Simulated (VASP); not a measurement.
W: geometry relaxation (part 2 of 2)

Continued. System: W (1 atom in the cell). Method: Kohn-Sham DFT of a periodic cell, PBE, VASP PAW PBE potentials, recommended, no spin polarisation (VASP 6.6.1); cutoff 200 eV, 18×18×18 k-mesh, Gaussian smearing of 0.1 eV. The structure derives from an entry of the Crystallography Open Database.

Geometry of the input (Å; fractional positions):
```
-1.5798  1.5798  1.5798
1.5798  -1.5798  1.5798
1.5798  1.5798  -1.5798
W  0.0000  0.0000  0.0000
```

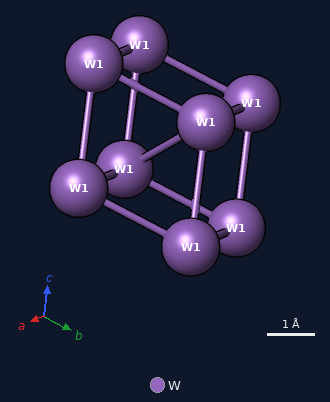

Fig. 1: The geometry at step 1, counting from 0 (ball-and-stick view of the cell of the calculation, seen slightly off an axis; atoms are numbered from 1 in the order of the input).

Parts of OUTCAR, continued
```
 Free energy of the ion-electron system (eV)
  ---------------------------------------------------
  ext. energy  EPLUGINS =         0.00000000
  ---------------------------------------------------
  free energy    TOTEN  =       -12.93745366 eV

  energy without entropy =      -12.93399793  energy(sigma->0) =      -12.93572580

------------------------ aborting loop because EDIFF is reached ----------------------------------------

  FORCE on cell =-STRESS in cart. coord.  units (eV):
  Direction    XX          YY          ZZ          XY          YZ          ZX
  --------------------------------------------------------------------------------------
  -------------------------------------------------------------------------------------
  Total       -0.0276589     -0.0276589     -0.0276589      0.0000000      0.0000000     -0.0000000
  in kB       -2.8098364     -2.8098364     -2.8098364      0.0000000      0.0000000     -0.0000000
  external PRESSURE =      -2.8098364 kB  Pullay stress =       0.0000000 kB

 VOLUME and BASIS-vectors are now :
 -----------------------------------------------------------------------------
  energy-cutoff  :      200.00
  volume of cell :       15.77
      direct lattice vectors                 reciprocal lattice vectors
    -1.579798118  1.579798118  1.579798118     0.000000000  0.316496136  0.316496136
     1.579798118 -1.579798118  1.579798118     0.316496136  0.000000000  0.316496136
     1.579798118  1.579798118 -1.579798118     0.316496136  0.316496136  0.000000000

 POSITION                                       TOTAL-FORCE (eV/Angst)
 -----------------------------------------------------------------------------------
      0.00000      0.00000      0.00000         0.000000     -0.000000      0.000000
 -----------------------------------------------------------------------------------
    total drift:                               -0.000000     -0.000000     -0.000000

  FREE ENERGIE OF THE ION-ELECTRON SYSTEM (eV)
  ---------------------------------------------------
  free  energy   TOTEN  =       -12.9374536635 eV

  energy  without entropy=      -12.9339979269  energy(sigma->0) =      -12.93572580

--------------------------------------- Ionic step        2  -------------------------------------------

 number of electron      13.9999973 magnetization

------------------------ aborting loop because EDIFF is reached ----------------------------------------

  FORCE on cell =-STRESS in cart. coord.  units (eV):
  Direction    XX          YY          ZZ          XY          YZ          ZX
  --------------------------------------------------------------------------------------
  -------------------------------------------------------------------------------------
  Total        0.1290209      0.1290209      0.1290209      0.0000000      0.0000000     -0.0000000
  in kB       13.1596824     13.1596824     13.1596824      0.0000000      0.0000000     -0.0000000
  external PRESSURE =      13.1596824 kB  Pullay stress =       0.0000000 kB

 VOLUME and BASIS-vectors are now :
 -----------------------------------------------------------------------------
  energy-cutoff  :      200.00
  volume of cell :       15.71
      direct lattice vectors                 reciprocal lattice vectors
    -1.577690131  1.577690131  1.577690131     0.000000000  0.316919014  0.316919014
     1.577690131 -1.577690131  1.577690131     0.316919014  0.000000000  0.316919014
     1.577690131  1.577690131 -1.577690131     0.316919014  0.316919014  0.000000000

 POSITION                                       TOTAL-FORCE (eV/Angst)
 -----------------------------------------------------------------------------------
      1.57769      1.57769     -1.57769         0.000000     -0.000000      0.000000
 -----------------------------------------------------------------------------------
    total drift:                                0.000000      0.000000     -0.000000

  FREE ENERGIE OF THE ION-ELECTRON SYSTEM (eV)
  ---------------------------------------------------
  free  energy   TOTEN  =       -12.9372550532 eV

  energy  without entropy=      -12.9338199435  energy(sigma->0) =      -12.93553750

--------------------------------------- Ionic step        3  -------------------------------------------

 number of electron      13.9999971 magnetization

 Free energy of the ion-electron system (eV)
  ---------------------------------------------------
  ext. energy  EPLUGINS =         0.00000000
  ---------------------------------------------------
  free energy    TOTEN  =       -12.93746420 eV

  energy without entropy =      -12.93401236  energy(sigma->0) =      -12.93573828

 E-fermi :  11.5376     XC(G=0): -13.6794

 val. band max:       11.5362435047   @ k =  -0.1667   0.1667   0.0556
 cond. band min:      11.5513068231   @ k =   0.5000   0.5000   0.2222
 fundamental gap:      0.0150633184
 Fermi energy:        11.5375654614

 k-point     1 :       0.0000    0.0000    0.0000
  band No.  band energies     occupation
      1     -62.6454      2.00000
      2     -26.2139      2.00000
      3     -26.2138      2.00000
      4     -26.2138      2.00000
      5       1.8588      2.00000
      6      10.3410      2.00000
      7      10.3410      2.00000
      8      10.3410      2.00000
      9      13.8453      0.00000
     10      13.8453      0.00000
     11      26.1447      0.00000

 k-point     2 :       0.0556    0.0000    0.0000
  band No.  band energies     occupation
      1     -62.6408      2.00000
      2     -26.2564      2.00000
      3     -26.2271      2.00000
      4     -26.2140      2.00000
      5       2.0098      2.00000
      6      10.2495      2.00000
      7      10.3239      2.00000
      8      10.4898      2.00000
      9      13.6971      0.00000
     10      13.8481      0.00000
     11      26.2746      0.00000

 k-point     3 :       0.1111    0.0000    0.0000
  band No.  band energies     occupation
      1     -62.6290      2.00000
      2     -26.3784      2.00000
      3     -26.2649      2.00000
      4     -26.2145      2.00000
      5       2.4454      2.00000
      6       9.9870      2.00000
      7      10.2018      2.00000
      8      10.9043      2.00000
      9      13.3727      0.00000
     10      13.8384      0.00000
     11      26.6005      0.00000

 k-point     4 :       0.1667    0.0000    0.0000
  band No.  band energies     occupation
      1     -62.6106      2.00000
      2     -26.5617      2.00000
      3     -26.3228      2.00000
      4     -26.2154      2.00000
      5       3.1116      2.00000
      6       9.6185      2.00000
      7      10.0002      2.00000
      8      11.5949      0.41735
      9      13.1258      0.00000
     10      13.8717      0.00000
     11      26.8922      0.00000

 k-point     5 :       0.2222    0.0000    0.0000
  band No.  band energies     occupation
      1     -62.5885      2.00000
      2     -26.7812      2.00000
      3     -26.3931      2.00000
      4     -26.2166      2.00000
      5       3.8999      2.00000
      6       9.1887      2.00000
      7       9.7435      2.00000
      8      12.5324      0.00000
      9      13.1265      0.00000
     10      13.9439      0.00000
     11      26.7258      0.00000

 [... the levels of 18 k-points are left out ...]

 k-point    24 :       0.3889    0.1111    0.0000
  band No.  band energies     occupation
      1     -62.5068      2.00000
      2     -27.4442      2.00000
      3     -26.6745      2.00000
      4     -26.2792      2.00000
      5       5.6618      2.00000
      6       8.0986      2.00000
      7      10.9549      2.00000
      8      13.5907      0.00000
      9      14.9572      0.00000
     10      18.0230      0.00000
     11      22.5584      0.00000

 [... further k-points ...]

------------------------ aborting loop because EDIFF is reached ----------------------------------------

  FORCE on cell =-STRESS in cart. coord.  units (eV):
  Direction    XX          YY          ZZ          XY          YZ          ZX
  --------------------------------------------------------------------------------------
  -------------------------------------------------------------------------------------
  Total        0.0008438      0.0008438      0.0008438      0.0000000      0.0000000      0.0000000
  in kB        0.0857843      0.0857843      0.0857843      0.0000000      0.0000000      0.0000000
  external PRESSURE =       0.0857843 kB  Pullay stress =       0.0000000 kB

 VOLUME and BASIS-vectors are now :
 -----------------------------------------------------------------------------
  energy-cutoff  :      200.00
  volume of cell :       15.76
      direct lattice vectors                 reciprocal lattice vectors
    -1.579413148  1.579413148  1.579413148     0.000000000  0.316573279  0.316573279
     1.579413148 -1.579413148  1.579413148     0.316573279  0.000000000  0.316573279
     1.579413148  1.579413148 -1.579413148     0.316573279  0.316573279  0.000000000

 POSITION                                       TOTAL-FORCE (eV/Angst)
 -----------------------------------------------------------------------------------
      0.00000     -0.00000      0.00000         0.000000      0.000000      0.000000
 -----------------------------------------------------------------------------------
    total drift:                               -0.000000     -0.000000     -0.000000

  FREE ENERGIE OF THE ION-ELECTRON SYSTEM (eV)
  ---------------------------------------------------
  free  energy   TOTEN  =       -12.9374642025 eV

  energy  without entropy=      -12.9340123571  energy(sigma->0) =      -12.93573828

 reached required accuracy - stopping structural energy minimisation
```

CONTCAR
```
W
   1.00000000000000
    -1.5794131482263265    1.5794131482263265    1.5794131482263265
     1.5794131482263265   -1.5794131482263265    1.5794131482263265
     1.5794131482263265    1.5794131482263265   -1.5794131482263265
  W
     1
Direct
     0.0000000000000000    0.0000000000000000    0.0000000000000000

  0.00000000E+00  0.00000000E+00  0.00000000E+00
```

Trajectory as extended XYZ (Å, eV, eV/Å), 3 frames, from step=0 to step=2
```
1
Lattice="-1.5798 1.5798 1.5798 1.5798 -1.5798 1.5798 1.5798 1.5798 -1.5798" Properties=species:S:1:pos:R:3:forces:R:3 step=0 energy=-12.93745
W     0.0000    0.0000    0.0000    0.0000   0.0000   0.0000
1
Lattice="-1.5777 1.5777 1.5777 1.5777 -1.5777 1.5777 1.5777 1.5777 -1.5777" Properties=species:S:1:pos:R:3:forces:R:3 step=1 energy=-12.93726
W     1.5777    1.5777   -1.5777    0.0000   0.0000   0.0000
1
Lattice="-1.5794 1.5794 1.5794 1.5794 -1.5794 1.5794 1.5794 1.5794 -1.5794" Properties=species:S:1:pos:R:3:forces:R:3 step=2 energy=-12.93746
W     0.0000    0.0000    0.0000    0.0000   0.0000   0.0000
```

Results in brief

```csv
quantity,value
outcome,converged
space group (tolerance 0.01 Å),Im-3m (229)
electrons treated,14
free energy,−12.9375 eV
Fermi energy,11.538 eV
gap on the k-point mesh,none (metallic)
pressure,0.01 GPa
final volume,15.76 Å³
largest force (length of the vector) at the end,under 0.001 eV/Å
final cell,"a = 2.736 Å, b = 2.736 Å, c = 2.736 Å, α = 109.47°, β = 109.47°, γ = 109.47°"
hardware,"1 thread of Intel Xeon (Granite Rapids), 64 GiB of memory available, shared host"
wall time,6.1 s
peak memory,0.12 GiB
```

Remarks

Spin–orbit coupling is left out, which matters for W.

Refining the calculation:

There is a fault in the input of the VASP run above. ENCUT = 200 eV lies below the default cutoff (ENMAX) of the W_sv potential. An incomplete basis shows most in the stress, where it acts as a false pressure (Pulay stress), and so also in a relaxed cell. The usual choice for stresses is about 1.3 times the largest ENMAX.

The run was repeated with this line in the INCAR, all else as before:

```
ENCUT = 300
```

|  | first run | second run |
| --- | --- | --- |
| relaxed volume per atom (Å³) | 15.76 | 16.11 |
| relaxed length of the first cell vector (Å) | 2.736 | 2.756 |

With the change the relaxed volume per atom grows by 0.35 Å³ (2.2 %). As far as this setting goes, the second run's values are the better ones. The other settings and the input cell are as before, and weren't tested.

Both runs used VASP 6.6.1, the later one in a build with local bug fixes that don't change this comparison. The second took 17 s on one core of an Intel Xeon 6975P-C, on a shared host.

The run was launched with:

```sh
cat potpaw_PBE.64/W_sv/POTCAR > POTCAR
mpirun -np 1 vasp_std > vasp.out
```
